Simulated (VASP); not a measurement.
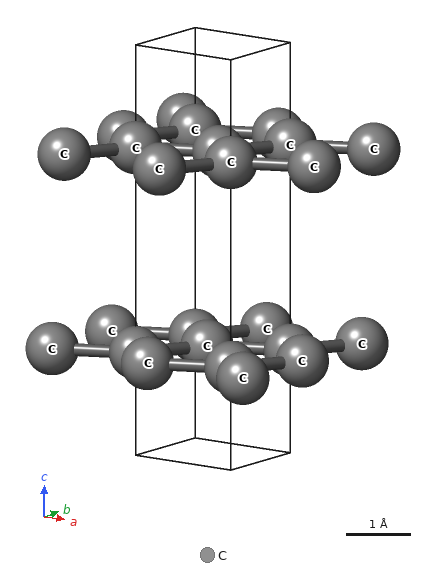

A crystal of C (set up in P6_3/mmc), before the relaxation. Style: ball-and-stick. Shown: the cell of the calculation, slightly off an axis.

The run lets cell and atoms move.

All numbers below come from VASP 6.6.1, Kohn-Sham DFT of a periodic cell, LDA, VASP PAW LDA potentials, recommended.

Input file:
```
PREC = Accurate ; ENCUT = 350
EDIFF = 1E-7 ; ISMEAR = 0
SIGMA = 0.02 ; LREAL = F
LASPH = T ; NELM = 60
ALGO = Normal ; ISIF = 3
LWAVE = F ; LCHARG = F
GGA = CA ; IBRION = 2
NSW = 80 ; EDIFFG = -0.002
```

Run as
```bash
cat potpaw_LDA.64/C/POTCAR > POTCAR
mpirun -np 1 vasp_std > vasp.out
```

The structure:
```
CELL_PARAMETERS angstrom
2.44234 0.00000 0.00000
-1.22117 2.11513 0.00000
0.00000 0.00000 6.46406
ATOMIC_POSITIONS crystal
C 0.00000 0.00000 0.25000
C 0.00000 0.00000 0.75000
C 0.33333 0.66667 0.25000
C 0.66667 0.33333 0.75000
```

Where does the relaxation end?

The energy falls by 47.2 meV per cell of the calculation in 18 geometry steps. All forces vanish by symmetry, so only the cell relaxes. Pressure: −4.40 GPa at the start and 0.00 GPa at the end. No atom moves by more than 0.005 Å relative to the cell. Cell: a = b 2.442 → 2.439 Å (−0.2 %), c 6.464 → 6.081 Å (−5.9 %). Volume −6.2 %. The space group stays P6_3/mmc (No. 194). It ran on 1 thread of Intel(R) Xeon(R) 6975P-C (Granite Rapids) (shared host).

History of the run:

| step | E − E(0), meV/atom | pressure, GPa | volume, Å³/atom |
| --- | --- | --- | --- |
| 0 | 0.00 | -4.40 | 8.348 |
| 1 | -3.78 | 3.95 | 8.074 |
| 2 | -3.91 | 2.60 | 8.116 |
| 3 | -7.01 | 2.03 | 8.052 |
| 4 | -11.66 | 0.42 | 7.863 |
| 5 | -11.79 | 0.10 | 7.825 |
| 6 | -11.79 | 0.15 | 7.831 |
| 7 | -11.79 | -0.07 | 7.838 |
| 8 | -11.79 | 0.04 | 7.834 |
| 9 | -11.79 | -0.01 | 7.834 |
| 10 | -11.79 | -0.09 | 7.833 |
| 11 | -11.79 | -0.07 | 7.832 |
| 12 | -11.79 | -0.05 | 7.831 |
| 13 | -11.79 | -0.02 | 7.828 |
| 14 | -11.79 | -0.05 | 7.830 |
| 15 | -11.79 | -0.04 | 7.829 |
| 16 | -11.79 | -0.03 | 7.830 |
| 17 | -11.79 | -0.04 | 7.830 |
| 18 | -11.79 | 0.00 | 7.829 |

The end point in the same view:

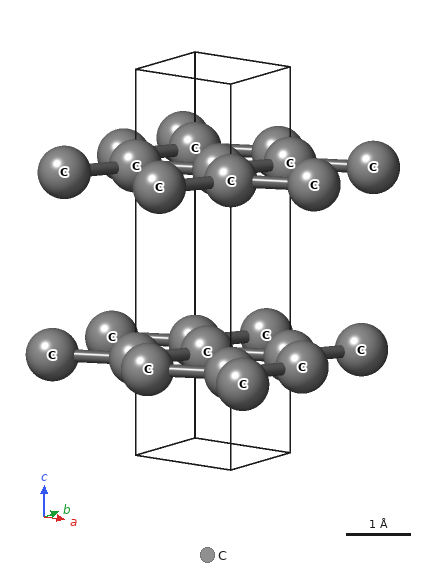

Timing: the LDA cell relaxation behind this (4 atoms in its input) took 15 s on one MPI rank of Intel Xeon 6975P-C (Granite Rapids). The machine was shared with other jobs, which can slow a run.

Checking the settings:

There is a fault in the input of the VASP run above. ENCUT = 350 eV lies below the default cutoff (ENMAX) of the C potential. An incomplete basis shows most in the stress, where it acts as a false pressure (Pulay stress), and so also in a relaxed cell. The usual choice for stresses is about 1.3 times the largest ENMAX.

So the calculation was run again with this line in the INCAR, all else as before:

```
ENCUT = 520
```

|  | first run | second run |
| --- | --- | --- |
| relaxed volume per atom (Å³) | 7.83 | 8.57 |
| relaxed length of the first cell vector (Å) | 2.439 | 2.448 |
| relaxed length of the third cell vector (Å) | 6.081 | 6.605 |

With the change the relaxed volume per atom grows by 0.74 Å³ (9.5 %). As far as this setting goes, the second run's values are the better ones. The other settings and the input cell are as before, and weren't tested.

Both runs used VASP 6.6.1, the later one in a build with local bug fixes that don't change this comparison. The second took 13 s on one core of an Intel Xeon 6975P-C, on a shared host.
